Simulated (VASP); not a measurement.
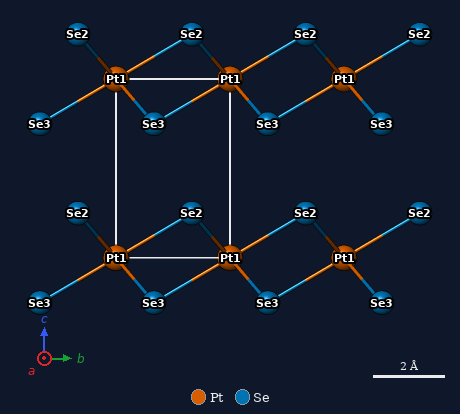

Solid PtSe2 (set up in P-3m1), before the relaxation. Style: ball-and-stick. Shown: the cell of the calculation, repeated 1 × 2 × 1 with one cell outlined, along the a axis.

The run lets cell and atoms move.

Method: VASP, Kohn-Sham DFT of a periodic cell, PBE with D3(BJ), VASP PAW PBE potentials, recommended.

Input
```
PREC = Accurate ; ENCUT = 200
EDIFF = 1E-7 ; ISMEAR = 0
SIGMA = 0.02 ; LREAL = False
LASPH = True ; NELM = 80
ALGO = Normal ; ISIF = 3
LWAVE = False ; LCHARG = False
GGA = PE ; IVDW = 12
IBRION = 2 ; NSW = 80
EDIFFG = -0.002
```

Run as
```bash
cat potpaw_PBE.64/Pt/POTCAR potpaw_PBE.64/Se/POTCAR > POTCAR
mpirun -np 1 vasp_std > vasp.out
```

The structure:
```xyz
3
Lattice="3.7240 0.0000 0.0000 -1.8620 3.2251 0.0000 0.0000 0.0000 5.0620" Properties=species:S:1:pos:R:3 pbc="T T T"
Pt    0.0000    0.0000    0.0000
Se    0.0000    2.1501    1.2655
Se    1.8620    1.0750    3.7965
```

Where does the relaxation end?

After 18 geometry steps the energy has fallen by 55.6 meV per atom. Largest force component: 0.59 eV/Å at the start, 0.0019 eV/Å at the end. Pressure: −4.67 GPa at the start and −0.01 GPa at the end. The largest moves relative to the cell, 0.12 Å, are those of Se2 and Se3. Se2 goes along +c. Pt stays in place. Cell: a = b 3.724 → 3.703 Å (−0.6 %), c 5.062 → 4.733 Å (−6.5 %). Volume −7.6 %. Some distances before and after: Pt1–Se2 2.495 → 2.502 Å. The space group stays P-3m1 (No. 164). At step 1 the optimiser overshot: the energy rose above the start, and later steps came back.

After the run, drawn alike:

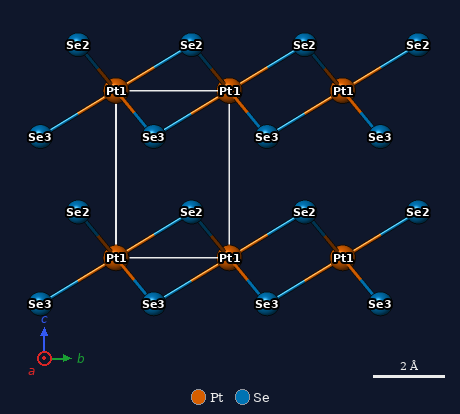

The PBE+D3(BJ) cell relaxation behind this (3 atoms in its input) took 2 min on one MPI rank of AMD EPYC 7R13 (Zen 3). The host was shared, so the time is rough.

A second look at the settings:

There is a fault in the input of the VASP run above. ENCUT = 200 eV lies below the default cutoff (ENMAX) of the Pt potential. An incomplete basis shows most in the stress, where it acts as a false pressure (Pulay stress), and so also in a relaxed cell. The usual choice for stresses is about 1.3 times the largest ENMAX.

So the calculation was run again with this line in the INCAR, all else as before:

```
ENCUT = 300
```

|  | first run | second run |
| --- | --- | --- |
| relaxed volume per atom (Å³) | 18.74 | 19.72 |
| relaxed length of the first cell vector (Å) | 3.703 | 3.769 |
| relaxed length of the third cell vector (Å) | 4.733 | 4.808 |

With the change the relaxed volume per atom grows by 0.98 Å³ (5.2 %). As far as this setting goes, the second run's values are the better ones. But the second run ends far from its input cell, whose plane waves it kept, so it should be relaxed again from there. The other settings and the input cell are as before, and weren't tested. The table's cell vectors are those of the input file, which needn't be the axes named or drawn above.

Both runs used VASP 6.6.1, the later one in a build with local bug fixes that don't change this comparison. The second took 144 s on one core of an Intel Xeon 6975P-C, on a shared host.
